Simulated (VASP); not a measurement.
# Geometry relaxation, with input and output: AlN (part 3 of 3)

The same run, continued: AlN (4 atoms in the cell); Kohn-Sham DFT of a periodic cell, PBE, VASP PAW PBE potentials, recommended, no spin polarisation (VASP 6.6.1); cutoff 200 eV, 12×12×6 k-mesh, Gaussian smearing of 0.02 eV. The structure derives from an entry of the Crystallography Open Database.

Geometry of the input (Å; fractional positions):
```
2.8647  -0.0000  -0.0000
-1.4324  2.4809  0.0000
0.0000  -0.0000  4.4223
Al 0.3333  0.6667  0.9929
Al 0.6667  0.3333  0.4929
N  0.3333  0.6667  0.3871
N  0.6667  0.3333  0.8871
```

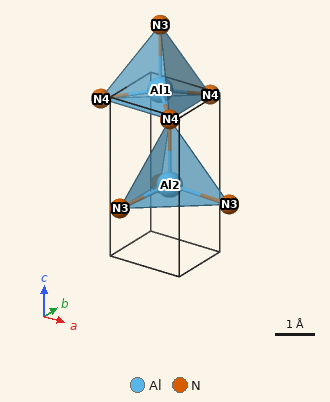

Fig. 1: The geometry at step 5, counting from 0 (polyhedral view of the cell of the calculation, seen slightly off an axis; polyhedra are completed across the faces of the cell; atoms are numbered from 1 in the order of the input).

**Parts of OUTCAR, continued**
```
 -----------------------------------------------------------------------------
  energy-cutoff  :      200.00
  volume of cell :       31.43
      direct lattice vectors                 reciprocal lattice vectors
     2.909674852  0.000000000  0.000000000     0.343681013  0.198424325 -0.000000000
    -1.454837426  2.519852337  0.000000000     0.000000000  0.396848651  0.000000000
     0.000000000  0.000000000  4.286734395     0.000000000 -0.000000000  0.233277807

 POSITION                                       TOTAL-FORCE (eV/Angst)
 -----------------------------------------------------------------------------------
     -0.00000      1.67990      4.21748         0.000000     -0.000000      0.008055
      1.45484      0.83995      2.07411         0.000000      0.000000      0.008055
     -0.00000      1.67990      1.69821        -0.000000      0.000000     -0.008055
      1.45484      0.83995      3.84158        -0.000000     -0.000000     -0.008055
 -----------------------------------------------------------------------------------
    total drift:                               -0.000006      0.000006     -0.008062

  FREE ENERGIE OF THE ION-ELECTRON SYSTEM (eV)
  ---------------------------------------------------
  free  energy   TOTEN  =       -26.7159784207 eV

  energy  without entropy=      -26.7159784207  energy(sigma->0) =      -26.71597842

--------------------------------------- Ionic step        9  -------------------------------------------

 number of electron      15.9999995 magnetization

------------------------ aborting loop because EDIFF is reached ----------------------------------------

  FORCE on cell =-STRESS in cart. coord.  units (eV):
  Direction    XX          YY          ZZ          XY          YZ          ZX
  --------------------------------------------------------------------------------------
  -------------------------------------------------------------------------------------
  Total       -0.1956456     -0.1956456     -0.1208768      0.0000000      0.0000000     -0.0000000
  in kB       -9.9731998     -9.9731998     -6.1617949      0.0000000      0.0000000     -0.0000000
  external PRESSURE =      -8.7027315 kB  Pullay stress =       0.0000000 kB

 VOLUME and BASIS-vectors are now :
 -----------------------------------------------------------------------------
  energy-cutoff  :      200.00
  volume of cell :       31.43
      direct lattice vectors                 reciprocal lattice vectors
     2.910333804  0.000000000 -0.000000000     0.343603197  0.198379399 -0.000000000
    -1.455166902  2.520423006  0.000000000     0.000000000  0.396758797  0.000000000
     0.000000000  0.000000000  4.284793425     0.000000000 -0.000000000  0.233383480

 POSITION                                       TOTAL-FORCE (eV/Angst)
 -----------------------------------------------------------------------------------
     -0.00000      1.68028      4.21547        -0.000000      0.000000     -0.011260
      1.45517      0.84014      2.07307        -0.000000     -0.000000     -0.011260
     -0.00000      1.68028      1.69755         0.000000      0.000000      0.011260
      1.45517      0.84014      3.83994         0.000000     -0.000000      0.011260
 -----------------------------------------------------------------------------------
    total drift:                               -0.000006      0.000006     -0.007844

  FREE ENERGIE OF THE ION-ELECTRON SYSTEM (eV)
  ---------------------------------------------------
  free  energy   TOTEN  =       -26.7159718561 eV

  energy  without entropy=      -26.7159718561  energy(sigma->0) =      -26.71597186

--------------------------------------- Ionic step       10  -------------------------------------------

 number of electron      15.9999995 magnetization

 Free energy of the ion-electron system (eV)
  ---------------------------------------------------
  ext. energy  EPLUGINS =         0.00000000
  ---------------------------------------------------
  free energy    TOTEN  =       -26.71598141 eV

  energy without entropy =      -26.71598141  energy(sigma->0) =      -26.71598141

 E-fermi :  10.5133     XC(G=0): -12.2523

 val. band max:       10.3993956830   @ k =   0.0833   0.0000   0.0000
 cond. band min:      15.0147244472   @ k =   0.3333   0.3333   0.0000
 fundamental gap:      4.6153287642
 Fermi energy:        10.5133168393

 k-point     1 :       0.0000    0.0000    0.0000
  band No.  band energies     occupation
      1      -8.3010      2.00000
      2      -4.8115      2.00000
      3       2.2401      2.00000
      4       8.2212      2.00000
      5       8.2212      2.00000
      6       9.0261      2.00000
      7       9.0261      2.00000
      8      10.3275      2.00000
      9      15.6933      0.00000
     10      17.9163      0.00000
     11      21.8377      0.00000
     12      21.8377      0.00000

 k-point     2 :       0.0833    0.0000    0.0000
  band No.  band energies     occupation
      1      -8.1925      2.00000
      2      -4.7747      2.00000
      3       2.3116      2.00000
      4       7.4569      2.00000
      5       7.7010      2.00000
      6       8.6053      2.00000
      7       9.0661      2.00000
      8      10.3994      2.00000
      9      16.1340      0.00000
     10      18.3201      0.00000
     11      21.1053      0.00000
     12      22.1203      0.00000

 k-point     3 :       0.1667   -0.0000    0.0000
  band No.  band energies     occupation
      1      -7.8739      2.00000
      2      -4.6479      2.00000
      3       2.6615      2.00000
      4       6.3194      2.00000
      5       7.3272      2.00000
      6       7.7081      2.00000
      7       9.1195      2.00000
      8      10.0844      2.00000
      9      16.9433      0.00000
     10      18.9568      0.00000
     11      20.2334      0.00000
     12      21.5114      0.00000

 k-point     4 :       0.2500    0.0000    0.0000
  band No.  band energies     occupation
      1      -7.3618      2.00000
      2      -4.4971      2.00000
      3       3.1980      2.00000
      4       5.0992      2.00000
      5       6.8554      2.00000
      6       7.0320      2.00000
      7       9.1533      2.00000
      8       9.5482      2.00000
      9      17.2430      0.00000
     10      18.7353      0.00000
     11      19.7255      0.00000
     12      21.8795      0.00000

 k-point     5 :       0.3333   -0.0000    0.0000
  band No.  band energies     occupation
      1      -6.7287      2.00000
      2      -4.4229      2.00000
      3       3.7354      2.00000
      4       4.1931      2.00000
      5       5.9601      2.00000
      6       6.6811      2.00000
      7       8.8299      2.00000
      8       9.0470      2.00000
      9      16.6553      0.00000
     10      17.8468      0.00000
     11      19.8541      0.00000
     12      22.0718      0.00000

 [... the levels of 18 k-points are left out ...]

 k-point    24 :       0.3333   -0.0000    0.1667
  band No.  band energies     occupation
      1      -6.5992      2.00000
      2      -4.6062      2.00000
      3       3.2665      2.00000
      4       4.8149      2.00000
      5       5.6557      2.00000
      6       6.8901      2.00000
      7       8.8275      2.00000
      8       9.0065      2.00000
      9      16.4749      0.00000
     10      17.4119      0.00000
     11      20.6320      0.00000
     12      22.0662      0.00000

 [... further k-points ...]

------------------------ aborting loop because EDIFF is reached ----------------------------------------

  FORCE on cell =-STRESS in cart. coord.  units (eV):
  Direction    XX          YY          ZZ          XY          YZ          ZX
  --------------------------------------------------------------------------------------
  -------------------------------------------------------------------------------------
  Total       -0.1635363     -0.1635363     -0.1664309      0.0000000      0.0000000     -0.0000000
  in kB       -8.3364021     -8.3364021     -8.4839570      0.0000000      0.0000000     -0.0000000
  external PRESSURE =      -8.3855871 kB  Pullay stress =       0.0000000 kB

 VOLUME and BASIS-vectors are now :
 -----------------------------------------------------------------------------
  energy-cutoff  :      200.00
  volume of cell :       31.43
      direct lattice vectors                 reciprocal lattice vectors
     2.909908389  0.000000000 -0.000000000     0.343653430  0.198408401 -0.000000000
    -1.454954194  2.520054586  0.000000000     0.000000000  0.396816801  0.000000000
     0.000000000  0.000000000  4.286046352     0.000000000 -0.000000000  0.233315256

 POSITION                                       TOTAL-FORCE (eV/Angst)
 -----------------------------------------------------------------------------------
     -0.00000      1.68004      4.21677         0.000000      0.000000      0.001285
      1.45495      0.84002      2.07374        -0.000000      0.000000      0.001285
     -0.00000      1.68004      1.69798        -0.000000      0.000000     -0.001285
      1.45495      0.84002      3.84100         0.000000      0.000000     -0.001285
 -----------------------------------------------------------------------------------
    total drift:                               -0.000006      0.000006     -0.008199

  FREE ENERGIE OF THE ION-ELECTRON SYSTEM (eV)
  ---------------------------------------------------
  free  energy   TOTEN  =       -26.7159814115 eV

  energy  without entropy=      -26.7159814115  energy(sigma->0) =      -26.71598141

 reached required accuracy - stopping structural energy minimisation
```

**CONTCAR**
```
AlN
   1.00000000000000
     2.9099083886667576    0.0000000000000000   -0.0000000000000000
    -1.4549541943333788    2.5200545855836922    0.0000000000000000
     0.0000000000000000    0.0000000000000000    4.2860463520104046
  Al              N
     2     2
Direct
     0.3333333300000021    0.6666666699999979    0.9838357505914529
     0.6666666699999979    0.3333333300000021    0.4838357505914529
     0.3333333300000021    0.6666666699999979    0.3961642494085497
     0.6666666699999979    0.3333333300000021    0.8961642494085497

  0.00000000E+00  0.00000000E+00  0.00000000E+00
  0.00000000E+00  0.00000000E+00  0.00000000E+00
  0.00000000E+00  0.00000000E+00  0.00000000E+00
  0.00000000E+00  0.00000000E+00  0.00000000E+00
```

**Trajectory as extended XYZ (Å, eV, eV/Å), 10 frames, from step=0 to step=9**
```
4
Lattice="2.8647 0.0000 0.0000 -1.4324 2.4809 0.0000 0.0000 0.0000 4.4223" Properties=species:S:1:pos:R:3:forces:R:3 step=0 energy=-26.68887
Al    0.0000    1.6539    4.3907    0.0000   0.0000  -0.0584
Al    1.4324    0.8270    2.1796    0.0000   0.0000  -0.0584
N     0.0000    1.6539    1.7121    0.0000   0.0000   0.0584
N     1.4324    0.8270    3.9232    0.0000   0.0000   0.0584
4
Lattice="2.8849 0.0000 0.0000 -1.4425 2.4984 0.0000 -0.0000 0.0000 4.3606" Properties=species:S:1:pos:R:3:forces:R:3 step=1 energy=-26.68908
Al    0.0000    1.6656    4.3267    0.0000   0.0000  -0.7121
Al    1.4425    0.8328    2.1464    0.0000   0.0000  -0.7121
N     0.0000    1.6656    1.6909    0.0000   0.0000   0.7121
N     1.4425    0.8328    3.8712    0.0000   0.0000   0.7121
4
Lattice="2.8749 0.0000 0.0000 -1.4374 2.4897 0.0000 -0.0000 0.0000 4.3912" Properties=species:S:1:pos:R:3:forces:R:3 step=2 energy=-26.69519
Al    0.0000    1.6598    4.3584    0.0000   0.0000  -0.3822
Al    1.4374    0.8299    2.1629    0.0000   0.0000  -0.3822
N     0.0000    1.6598    1.7014    0.0000   0.0000   0.3822
N     1.4374    0.8299    3.8970    0.0000   0.0000   0.3822
4
Lattice="2.8820 0.0000 0.0000 -1.4410 2.4959 0.0000 0.0000 0.0000 4.3694" Properties=species:S:1:pos:R:3:forces:R:3 step=3 energy=-26.70409
Al    0.0000    1.6639    4.3290    0.0000   0.0000  -0.2667
Al    1.4410    0.8320    2.1443    0.0000   0.0000  -0.2667
N     0.0000    1.6639    1.7008    0.0000   0.0000   0.2667
N     1.4410    0.8320    3.8855    0.0000   0.0000   0.2667
4
Lattice="2.8992 0.0000 0.0000 -1.4496 2.5108 0.0000 0.0000 0.0000 4.3176" Properties=species:S:1:pos:R:3:forces:R:3 step=4 energy=-26.71469
Al    0.0000    1.6739    4.2591    0.0000   0.0000  -0.0667
Al    1.4496    0.8369    2.1003    0.0000   0.0000  -0.0667
N     0.0000    1.6739    1.6992    0.0000   0.0000   0.0667
N     1.4496    0.8369    3.8580    0.0000   0.0000   0.0667
4
Lattice="2.9056 0.0000 0.0000 -1.4528 2.5163 0.0000 0.0000 0.0000 4.2987" Properties=species:S:1:pos:R:3:forces:R:3 step=5 energy=-26.71582
Al    0.0000    1.6776    4.2336    0.0000   0.0000  -0.0170
Al    1.4528    0.8388    2.0843    0.0000   0.0000  -0.0170
N     0.0000    1.6776    1.6986    0.0000   0.0000   0.0170
N     1.4528    0.8388    3.8479    0.0000   0.0000   0.0170
4
Lattice="2.9090 0.0000 0.0000 -1.4545 2.5193 0.0000 0.0000 0.0000 4.2888" Properties=species:S:1:pos:R:3:forces:R:3 step=6 energy=-26.71598
Al    0.0000    1.6795    4.2202    0.0000   0.0000   0.0041
Al    1.4545    0.8398    2.0758    0.0000   0.0000   0.0041
N     0.0000    1.6795    1.6983    0.0000   0.0000  -0.0041
N     1.4545    0.8398    3.8427    0.0000   0.0000  -0.0041
4
Lattice="2.9097 0.0000 0.0000 -1.4548 2.5199 0.0000 0.0000 0.0000 4.2867" Properties=species:S:1:pos:R:3:forces:R:3 step=7 energy=-26.71598
Al    0.0000    1.6799    4.2175    0.0000   0.0000   0.0081
Al    1.4548    0.8400    2.0741    0.0000   0.0000   0.0081
N     0.0000    1.6799    1.6982    0.0000   0.0000  -0.0081
N     1.4548    0.8400    3.8416    0.0000   0.0000  -0.0081
4
Lattice="2.9103 0.0000 -0.0000 -1.4552 2.5204 0.0000 0.0000 0.0000 4.2848" Properties=species:S:1:pos:R:3:forces:R:3 step=8 energy=-26.71597
Al    0.0000    1.6803    4.2155    0.0000   0.0000  -0.0113
Al    1.4552    0.8401    2.0731    0.0000   0.0000  -0.0113
N     0.0000    1.6803    1.6975    0.0000   0.0000   0.0113
N     1.4552    0.8401    3.8399    0.0000   0.0000   0.0113
4
Lattice="2.9099 0.0000 -0.0000 -1.4550 2.5201 0.0000 0.0000 0.0000 4.2860" Properties=species:S:1:pos:R:3:forces:R:3 step=9 energy=-26.71598
Al    0.0000    1.6800    4.2168    0.0000   0.0000   0.0013
Al    1.4550    0.8400    2.0737    0.0000   0.0000   0.0013
N     0.0000    1.6800    1.6980    0.0000   0.0000  -0.0013
N     1.4550    0.8400    3.8410    0.0000   0.0000  -0.0013
```

**Results in brief**

- outcome: converged
- space group (tolerance 0.01 Å): P6₃mc (186)
- electrons treated: 16
- free energy: −26.7160 eV
- Fermi energy: 10.513 eV
- gap on the k-point mesh: 4.62 eV
- pressure: −0.84 GPa
- final volume: 31.43 Å³
- largest force (length of the vector) at the end: 0.001 eV/Å
- final cell: a = 2.910 Å, b = 2.910 Å, c = 4.286 Å, α = 90.00°, β = 90.00°, γ = 120.00°
- hardware: 1 thread of Intel Xeon (Granite Rapids), 64 GiB of memory available, shared host
- wall time: 21 s
- peak memory: 0.11 GiB

A second look at the settings:

There is a fault in the input of the VASP run above. ENCUT = 200 eV lies below the default cutoff (ENMAX) of the N potential. An incomplete basis shows most in the stress, where it acts as a false pressure (Pulay stress), and so also in a relaxed cell. The usual choice for stresses is about 1.3 times the largest ENMAX.

So the calculation was run again with this line in the INCAR, all else as before:

```
ENCUT = 520
```

|  | first run | second run |
| --- | --- | --- |
| volume per atom, which ISIF = 4 holds fixed (Å³) | 7.86 | 7.86 |
| relaxed length of the first cell vector (Å) | 2.910 | 3.085 |
| relaxed length of the third cell vector (Å) | 4.286 | 3.812 |
| gap on the k mesh (eV) | 4.62 | 4.53 |

With the change the third cell vector shrinks by 0.474 Å (11 %) and the first cell vector grows by 0.175 Å (6.0 %). As far as this setting goes, the second run's values are the better ones. But the second run ends far from its input cell, whose plane waves it kept, so it should be relaxed again from there. The other settings and the input cell are as before, and weren't tested.

Both runs used VASP 6.6.1, the later one in a build with local bug fixes that don't change this comparison. The second took 6.0 min on one core of an Intel Xeon Platinum 8259CL, on a shared host.

The calculation was started with:

```sh
cat potpaw_PBE.64/Al/POTCAR potpaw_PBE.64/N/POTCAR > POTCAR
mpirun -np 1 vasp_std > vasp.out
```
